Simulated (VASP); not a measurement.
Geometry relaxation of Al3InN4 (part 5 of 5)

Al3InN4 (8 atoms in the cell); Kohn-Sham DFT of a periodic cell, PBEsol, VASP PAW PBE potentials, recommended, no spin polarisation (VASP 6.6.1); cutoff 200 eV, 11×7×11 k-mesh, Gaussian smearing of 0.02 eV. 

Geometry of the input (Å; fractional positions):
```
-3.2361  0.0000  0.0000
0.0000  5.6051  0.0000
1.6181  -2.8026  -5.1894
In 0.7504  0.4170  0.5007
Al 0.2504  0.9170  0.5007
Al 0.0004  0.3337  0.0007
Al 0.5004  0.8337  0.0007
N  0.5596  0.2263  0.1193
N  0.0596  0.7263  0.1193
N  0.8096  0.1430  0.6193
N  0.3096  0.6430  0.6193
```

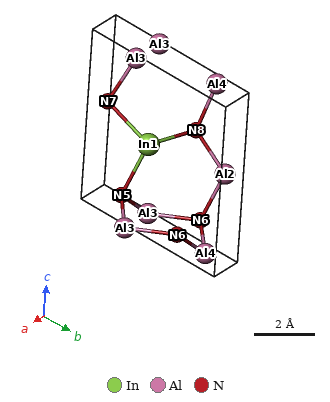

Figure 1. The geometry at step 18, counting from 0 (ball-and-stick view of the cell of the calculation, seen slightly off an axis; atoms are numbered from 1 in the order of the input).

Parts of OUTCAR, continued:
```
--------------------------------------- Ionic step       36  -------------------------------------------

 number of electron      41.9999994 magnetization

 Free energy of the ion-electron system (eV)
  ---------------------------------------------------
  ext. energy  EPLUGINS =         0.00000000
  ---------------------------------------------------
  free energy    TOTEN  =       -63.22285350 eV

  energy without entropy =      -63.22285350  energy(sigma->0) =      -63.22285350

 E-fermi :   9.4187     XC(G=0): -12.1537

 val. band max:        9.3336037405   @ k =   0.0000   0.0000   0.4545
 cond. band min:      12.1588267774   @ k =   0.0000   0.0000   0.0000
 fundamental gap:      2.8252230369
 Fermi energy:         9.4186595482

 k-point     1 :       0.0000    0.0000    0.0000
  band No.  band energies     occupation
      1      -8.0796      2.00000
      2      -6.3631      2.00000
      3      -6.2802      2.00000
      4      -5.3543      2.00000
      5      -4.0530      2.00000
      6      -4.0272      2.00000
      7      -3.6638      2.00000
      8      -3.1301      2.00000
      9      -2.7444      2.00000
     10       1.5878      2.00000
     11       2.2901      2.00000
     12       2.3172      2.00000
     13       6.6971      2.00000
     14       6.7795      2.00000
     15       6.8379      2.00000
     16       7.0293      2.00000
     17       7.6336      2.00000
     18       7.6932      2.00000
     19       8.7492      2.00000
     20       9.1131      2.00000
     21       9.1791      2.00000
     22      12.1588      0.00000
     23      13.7646      0.00000
     24      14.5657      0.00000
     25      15.7384      0.00000
     26      17.6951      0.00000

 k-point     2 :       0.0909    0.0000   -0.0000
  band No.  band energies     occupation
      1      -7.9870      2.00000
      2      -6.3479      2.00000
      3      -6.2651      2.00000
      4      -5.3246      2.00000
      5      -4.0617      2.00000
      6      -4.0171      2.00000
      7      -3.7057      2.00000
      8      -3.0615      2.00000
      9      -2.6945      2.00000
     10       1.7151      2.00000
     11       2.3319      2.00000
     12       2.5117      2.00000
     13       5.9904      2.00000
     14       6.2848      2.00000
     15       6.9611      2.00000
     16       7.2662      2.00000
     17       7.4088      2.00000
     18       7.5976      2.00000
     19       8.6203      2.00000
     20       8.8103      2.00000
     21       9.1808      2.00000
     22      12.5848      0.00000
     23      14.0382      0.00000
     24      14.8822      0.00000
     25      16.0552      0.00000
     26      17.8101      0.00000

 k-point     3 :       0.1818    0.0000   -0.0000
  band No.  band energies     occupation
      1      -7.7257      2.00000
      2      -6.3201      2.00000
      3      -6.2187      2.00000
      4      -5.2577      2.00000
      5      -4.0741      2.00000
      6      -3.9204      2.00000
      7      -3.8095      2.00000
      8      -2.9690      2.00000
      9      -2.5297      2.00000
     10       2.0956      2.00000
     11       2.5891      2.00000
     12       2.8906      2.00000
     13       4.9277      2.00000
     14       5.5463      2.00000
     15       6.3244      2.00000
     16       6.8617      2.00000
     17       7.2008      2.00000
     18       7.4788      2.00000
     19       8.0589      2.00000
     20       8.6371      2.00000
     21       9.0423      2.00000
     22      13.3967      0.00000
     23      14.6661      0.00000
     24      15.5675      0.00000
     25      16.7719      0.00000
     26      17.6722      0.00000

 k-point     4 :       0.2727    0.0000   -0.0000
  band No.  band energies     occupation
      1      -7.3421      2.00000
      2      -6.3116      2.00000
      3      -6.1391      2.00000
      4      -5.2036      2.00000
      5      -4.0241      2.00000
      6      -3.9352      2.00000
      7      -3.7214      2.00000
      8      -2.9305      2.00000
      9      -2.3144      2.00000
     10       2.6486      2.00000
     11       3.0152      2.00000
     12       3.3209      2.00000
     13       3.9362      2.00000
     14       4.9535      2.00000
     15       5.4057      2.00000
     16       5.9292      2.00000
     17       6.9735      2.00000
     18       7.2863      2.00000
     19       7.7023      2.00000
     20       8.2861      2.00000
     21       8.7793      2.00000
     22      14.1249      0.00000
     23      15.1617      0.00000
     24      16.0215      0.00000
     25      16.8461      0.00000
     26      17.4705      0.00000

 k-point     5 :       0.3636    0.0000   -0.0000
  band No.  band energies     occupation
      1      -6.9473      2.00000
      2      -6.2806      2.00000
      3      -6.0545      2.00000
      4      -5.2140      2.00000
      5      -4.0418      2.00000
      6      -3.9543      2.00000
      7      -3.4317      2.00000
      8      -2.9296      2.00000
      9      -2.1765      2.00000
     10       3.0186      2.00000
     11       3.2572      2.00000
     12       3.3895      2.00000
     13       3.8007      2.00000
     14       4.5488      2.00000
     15       5.0601      2.00000
     16       5.2903      2.00000
     17       6.3864      2.00000
     18       7.1033      2.00000
     19       7.3150      2.00000
     20       7.7585      2.00000
     21       8.4740      2.00000
     22      14.6068      0.00000
     23      14.9325      0.00000
     24      15.9005      0.00000
     25      16.6154      0.00000
     26      17.4067      0.00000

 [... the levels of 18 k-points are left out ...]

 k-point    24 :      -0.4545    0.2857    0.0000
  band No.  band energies     occupation
      1      -6.7438      2.00000
      2      -6.1048      2.00000
      3      -5.9958      2.00000
      4      -5.2528      2.00000
      5      -4.0938      2.00000
      6      -3.9001      2.00000
      7      -3.2084      2.00000
      8      -3.0112      2.00000
      9      -2.1256      2.00000
     10       2.3283      2.00000
     11       2.5933      2.00000
     12       2.8558      2.00000
     13       4.0990      2.00000
     14       4.7234      2.00000
     15       5.5544      2.00000
     16       6.0861      2.00000
     17       6.4951      2.00000
     18       6.9696      2.00000
     19       7.1541      2.00000
     20       7.8419      2.00000
     21       8.1781      2.00000
     22      14.1318      0.00000
     23      14.4306      0.00000
     24      14.8990      0.00000
     25      15.7404      0.00000
     26      16.9526      0.00000

 [... further k-points ...]

------------------------ aborting loop because EDIFF is reached ----------------------------------------

  FORCE on cell =-STRESS in cart. coord.  units (eV):
  Direction    XX          YY          ZZ          XY          YZ          ZX
  --------------------------------------------------------------------------------------
  -------------------------------------------------------------------------------------
  Total        0.0189725      0.0166510      0.0098430      0.0000000      0.0094160      0.0000000
  in kB        0.4037818      0.3543737      0.2094823      0.0000000      0.2003959      0.0000000
  external PRESSURE =       0.3225459 kB  Pullay stress =       0.0000000 kB

 VOLUME and BASIS-vectors are now :
 -----------------------------------------------------------------------------
  energy-cutoff  :      200.00
  volume of cell :       75.28
      direct lattice vectors                 reciprocal lattice vectors
    -3.007396072  0.000000000  0.000000000    -0.332513569 -0.001432562 -0.103336564
    -0.000000000  5.173480837 -0.071720327    -0.000000000  0.191897853 -0.100670689
     1.503698032 -2.520007725 -4.803623362    -0.000000000 -0.002865124 -0.206673128

 POSITION                                       TOTAL-FORCE (eV/Angst)
 -----------------------------------------------------------------------------------
     -1.50370      1.02243     -2.33267        -0.000000     -0.000331     -0.000246
      0.00000      3.46301     -2.52787         0.000000      0.001690      0.002587
     -1.50370     -0.78252     -4.69338        -0.000000     -0.008389     -0.003822
     -1.50370      4.25135     -0.23104         0.000000     -0.002087      0.005128
     -1.50370      0.87586     -0.34845        -0.000000      0.002467     -0.005662
      0.00000      3.35581     -0.70830         0.000000      0.003144      0.006597
     -1.50370     -0.89089     -2.90039         0.000000     -0.001353      0.001217
     -0.00000      1.87088     -3.27859        -0.000000      0.004860     -0.005798
 -----------------------------------------------------------------------------------
    total drift:                                0.000158     -0.001456     -0.002061

  FREE ENERGIE OF THE ION-ELECTRON SYSTEM (eV)
  ---------------------------------------------------
  free  energy   TOTEN  =       -63.2228534955 eV

  energy  without entropy=      -63.2228534955  energy(sigma->0) =      -63.22285350

 reached required accuracy - stopping structural energy minimisation
```

CONTCAR:
```
Al3InN4
   1.00000000000000
    -3.0073960718527326    0.0000000000331497    0.0000000002248142
    -0.0000000000627948    5.1734808371996142   -0.0717203272598109
     1.5036980316702377   -2.5200077247433579   -4.8036233617008763
  In              Al              N
     1     3     4
Direct
     0.7395857168142287    0.4310332615754311    0.4791714536303822
     0.2562607967696646    0.9190276730528680    0.5125216135427823
     0.9861191820577014    0.3223232168129679    0.9722383441123004
     0.5177849654099063    0.8390849289793233    0.0355699108165654
     0.5347525467889083    0.2031536711165367    0.0695050935399946
     0.0683854806307635    0.7152767369375842    0.1367709812622532
     0.8009928646356160    0.1210238758308521    0.6019857292837310
     0.3361184368932200    0.6890766256944315    0.6722368738119799

  0.00000000E+00  0.00000000E+00  0.00000000E+00
  0.00000000E+00  0.00000000E+00  0.00000000E+00
  0.00000000E+00  0.00000000E+00  0.00000000E+00
  0.00000000E+00  0.00000000E+00  0.00000000E+00
  0.00000000E+00  0.00000000E+00  0.00000000E+00
  0.00000000E+00  0.00000000E+00  0.00000000E+00
  0.00000000E+00  0.00000000E+00  0.00000000E+00
  0.00000000E+00  0.00000000E+00  0.00000000E+00
```

Trajectory as extended XYZ (Å, eV, eV/Å), 11 of the 36 frames kept, from step=0 to step=35:
```
8
Lattice="-3.2361 0.0000 0.0000 0.0000 5.6051 0.0000 1.6181 -2.8026 -5.1894" Properties=species:S:1:pos:R:3:forces:R:3 step=0 energy=-57.35372
In   -1.6181    0.9342   -2.5984    0.0000   0.1953  -0.2027
Al    0.0000    3.7367   -2.5984    0.0000  -0.2434  -0.3204
Al    0.0000    1.8684   -0.0037    0.0000  -0.2189   0.3568
Al   -1.6181    4.6709   -0.0037    0.0000   0.2213   0.2908
N    -1.6181    0.9342   -0.6190    0.0000   0.0207   4.2076
N     0.0000    3.7367   -0.6190    0.0000  -0.0173  -0.0790
N    -1.6181   -0.9342   -3.2137    0.0000  -4.1546  -1.3747
N     0.0000    1.8684   -3.2137    0.0000   4.1969  -2.8784
8
Lattice="-2.9981 0.0000 0.0000 -0.0000 5.1903 -0.0003 1.4990 -2.5949 -4.8072" Properties=species:S:1:pos:R:3:forces:R:3 step=4 energy=-61.54326
In   -1.4990    0.8659   -2.4079    0.0000   0.0052  -0.0118
Al    0.0000    3.4594   -2.4085    0.0000  -0.2784  -0.5255
Al    0.0000    1.7293   -0.0022    0.0000  -0.2970   0.4771
Al   -1.4990    4.3260   -0.0026    0.0000   0.2846   0.2053
N    -1.4990    0.8651   -0.5582    0.0000   0.0797   6.3700
N     0.0000    3.4601   -0.5739    0.0000  -0.0433  -0.1195
N    -1.4990   -0.8797   -2.9821    0.0000  -6.2134  -1.9328
N     0.0000    1.7452   -2.9877    0.0000   6.4626  -4.4629
8
Lattice="-3.0753 0.0000 0.0000 -0.0000 5.3580 -0.0033 1.5376 -2.6759 -4.9488" Properties=species:S:1:pos:R:3:forces:R:3 step=7 energy=-62.49495
In   -1.5376    0.8562   -2.4593    0.0000   1.1015  -0.3342
Al    0.0000    3.6108   -2.4603    0.0000  -1.3729  -0.4571
Al   -1.5376   -0.8790   -4.9421    0.0000  -0.1778   0.5021
Al   -1.5376    4.4495   -0.0596    0.0000   0.5568   0.7230
N    -1.5376    0.9082   -0.4212    0.0000  -0.0560  -0.1195
N     0.0000    3.5648   -0.5981    0.0000  -0.1913  -0.2461
N    -1.5376   -1.0533   -3.0961    0.0000   0.2567  -0.0441
N     0.0000    1.9486   -3.1993    0.0000  -0.1171  -0.0241
8
Lattice="-3.0025 0.0000 0.0000 -0.0000 5.2207 -0.0018 1.5013 -2.6087 -4.8281" Properties=species:S:1:pos:R:3:forces:R:3 step=10 energy=-63.12023
In   -1.5013    0.8516   -2.4048    0.0000   0.2768   0.0652
Al    0.0000    3.4937   -2.4074    0.0000  -0.3585  -0.0350
Al   -1.5013   -0.8610   -4.8137    0.0000   0.0380   0.2948
Al   -1.5013    4.3446   -0.0428    0.0000   0.1077  -0.1121
N    -1.5013    0.8830   -0.4155    0.0000   0.0756   0.0773
N     0.0000    3.4708   -0.5851    0.0000  -0.1279  -0.0926
N    -1.5013   -1.0206   -3.0226    0.0000   0.0292   0.1566
N     0.0000    1.8953   -3.1173    0.0000  -0.0409  -0.3542
8
Lattice="-2.9967 0.0000 0.0000 -0.0000 5.2210 -0.0013 1.4984 -2.6093 -4.8469" Properties=species:S:1:pos:R:3:forces:R:3 step=14 energy=-63.15868
In   -1.4984    0.8757   -2.3999    0.0000   0.0413   0.0280
Al    0.0000    3.4586   -2.4118    0.0000   0.1295  -0.2211
Al   -1.4984   -0.8508   -4.7913    0.0000  -0.0959   0.1457
Al   -1.4984    4.3511   -0.0797    0.0000  -0.1579  -0.2664
N    -1.4984    0.8984   -0.3989    0.0000   0.0687  -0.2931
N     0.0000    3.4517   -0.6003    0.0000   0.0846   0.0387
N    -1.4984   -1.0217   -3.0073    0.0000   0.3610   0.4323
N     0.0000    1.8937   -3.1835    0.0000  -0.4312   0.1358
8
Lattice="-2.9925 0.0000 0.0000 -0.0000 5.2036 -0.0151 1.4962 -2.5878 -4.8483" Properties=species:S:1:pos:R:3:forces:R:3 step=18 energy=-63.18778
In   -1.4962    0.9069   -2.3893    0.0000   0.2592  -0.0958
Al    0.0000    3.4279   -2.4343    0.0000   0.1184  -0.2107
Al   -1.4962   -0.8310   -4.7495    0.0000  -0.0216  -0.0942
Al   -1.4962    4.3345   -0.1369    0.0000  -0.1294  -0.0797
N    -1.4962    0.9126   -0.4041    0.0000  -0.0502   0.2530
N     0.0000    3.4275   -0.6227    0.0000  -0.0904  -0.0312
N    -1.4962   -0.9897   -2.9617    0.0000  -0.0684   0.0595
N     0.0000    1.8693   -3.2377    0.0000  -0.0176   0.1990
8
Lattice="-3.0101 0.0000 0.0000 -0.0000 5.1870 -0.0398 1.5051 -2.5564 -4.8202" Properties=species:S:1:pos:R:3:forces:R:3 step=21 energy=-63.20289
In   -1.5051    0.9455   -2.3798    0.0000   0.0522   0.1510
Al    0.0000    3.4370   -2.4635    0.0000   0.0316  -0.0193
Al   -1.5051   -0.8067   -4.7191    0.0000  -0.0564  -0.0688
Al   -1.5051    4.3061   -0.1785    0.0000  -0.0363   0.1010
N    -1.5051    0.9101   -0.3901    0.0000  -0.1163   0.2199
N     0.0000    3.4059   -0.6476    0.0000  -0.0540  -0.0266
N    -1.5051   -0.9661   -2.9252    0.0000   0.0906  -0.1172
N     0.0000    1.8649   -3.2391    0.0000   0.0886  -0.2401
8
Lattice="-3.0193 0.0000 0.0000 -0.0000 5.1766 -0.0608 1.5096 -2.5316 -4.7991" Properties=species:S:1:pos:R:3:forces:R:3 step=24 energy=-63.21176
In   -1.5096    0.9838   -2.3606    0.0000  -0.0259   0.2099
Al    0.0000    3.4504   -2.4917    0.0000  -0.0291   0.0250
Al   -1.5096   -0.7907   -4.7029    0.0000   0.0535   0.1453
Al   -1.5096    4.2795   -0.2121    0.0000  -0.0479   0.0119
N    -1.5096    0.8986   -0.3604    0.0000  -0.1119  -0.2286
N     0.0000    3.3857   -0.6703    0.0000  -0.0697  -0.1652
N    -1.5096   -0.9373   -2.9043    0.0000   0.2221  -0.0541
N     0.0000    1.8686   -3.2560    0.0000   0.0088   0.0558
8
Lattice="-3.0093 0.0000 0.0000 -0.0000 5.1769 -0.0670 1.5046 -2.5261 -4.8021" Properties=species:S:1:pos:R:3:forces:R:3 step=28 energy=-63.22226
In   -1.5046    1.0195   -2.3316    0.0000  -0.0441   0.0463
Al    0.0000    3.4616   -2.5238    0.0000   0.0155   0.0080
Al   -1.5046   -0.7871   -4.6928    0.0000  -0.0017   0.0346
Al   -1.5046    4.2544   -0.2297    0.0000   0.0225   0.0942
N    -1.5046    0.8763   -0.3444    0.0000   0.0228  -0.0683
N     0.0000    3.3609   -0.7021    0.0000  -0.0467  -0.0387
N    -1.5046   -0.8945   -2.8984    0.0000  -0.0083   0.0012
N     0.0000    1.8682   -3.2724    0.0000   0.0400  -0.0773
8
Lattice="-3.0075 0.0000 0.0000 -0.0000 5.1748 -0.0709 1.5038 -2.5214 -4.8026" Properties=species:S:1:pos:R:3:forces:R:3 step=32 energy=-63.22279
In   -1.5037    1.0216   -2.3320    0.0000   0.0115   0.0048
Al    0.0000    3.4634   -2.5282    0.0000  -0.0024   0.0342
Al   -1.5037   -0.7832   -4.6926    0.0000   0.0022   0.0113
Al   -1.5037    4.2522   -0.2305    0.0000   0.0079  -0.0029
N    -1.5037    0.8766   -0.3472    0.0000  -0.0175  -0.0158
N     0.0000    3.3568   -0.7076    0.0000   0.0016   0.0002
N    -1.5037   -0.8915   -2.8987    0.0000   0.0017  -0.0262
N     0.0000    1.8709   -3.2771    0.0000  -0.0051  -0.0056
8
Lattice="-3.0074 0.0000 0.0000 -0.0000 5.1735 -0.0717 1.5037 -2.5200 -4.8036" Properties=species:S:1:pos:R:3:forces:R:3 step=35 energy=-63.22285
In   -1.5037    1.0224   -2.3327    0.0000  -0.0003  -0.0002
Al    0.0000    3.4630   -2.5279    0.0000   0.0017   0.0026
Al   -1.5037   -0.7825   -4.6934    0.0000  -0.0084  -0.0038
Al   -1.5037    4.2514   -0.2310    0.0000  -0.0021   0.0051
N    -1.5037    0.8759   -0.3484    0.0000   0.0025  -0.0057
N     0.0000    3.3558   -0.7083    0.0000   0.0031   0.0066
N    -1.5037   -0.8909   -2.9004    0.0000  -0.0014   0.0012
N     0.0000    1.8709   -3.2786    0.0000   0.0049  -0.0058
```

Key numbers:

- outcome: converged
- space group (tolerance 0.01 Å): Cm (8)
- electrons treated: 42
- free energy: −63.2229 eV
- Fermi energy: 9.419 eV
- gap on the k-point mesh: 2.83 eV
- pressure: 0.03 GPa
- final volume: 75.28 Å³
- largest force (length of the vector) at the end: 0.009 eV/Å
- final cell: a = 3.007 Å, b = 5.174 Å, c = 5.629 Å, α = 115.84°, β = 105.49°, γ = 90.00°
- hardware: 2 threads of Intel Xeon @ 2.50GHz (Skylake/Cascade Lake), 96 GiB of memory available, shared host
- wall time: 24 min (CPU time 47 min)
- peak memory: 0.25 GiB

Notes:

The volume changed by more than 5 % on the plane waves of the start, so the result carries a basis error; a second relaxation from the end is advised.

The run was launched with:

```sh
cat potpaw_PBE.64/In_d/POTCAR potpaw_PBE.64/Al/POTCAR potpaw_PBE.64/N/POTCAR > POTCAR
mpirun -np 2 vasp_std > vasp.out
```

Refining the calculation:

A setting needs another look in the VASP run above. ENCUT = 200 eV lies below the default cutoff (ENMAX) of the N potential. An incomplete basis shows most in the stress, where it acts as a false pressure (Pulay stress), and so also in a relaxed cell. The usual choice for stresses is about 1.3 times the largest ENMAX.

So the calculation was run again with this line in the INCAR, and nothing else changed:

```
ENCUT = 520
```

|  | first run | second run |
| --- | --- | --- |
| relaxed volume per atom (Å³) | 9.41 | 11.63 |
| relaxed length of the first cell vector (Å) | 3.007 | 3.206 |
| relaxed length of the second cell vector (Å) | 5.174 | 5.574 |
| relaxed length of the third cell vector (Å) | 5.629 | 6.103 |
| gap on the k mesh (eV) | 2.83 | 2.21 |

With the change the relaxed volume per atom grows by 2.22 Å³ (24 %) and the gap falls by 0.62 eV. As far as this setting goes, the second run's values are the better ones. The other settings and the input cell are as before, and weren't tested.

Both runs used VASP 6.6.1, the later one in a build with local bug fixes that don't change this comparison. The second took 66 min on one core of an Intel Xeon 6975P-C, on a shared host.
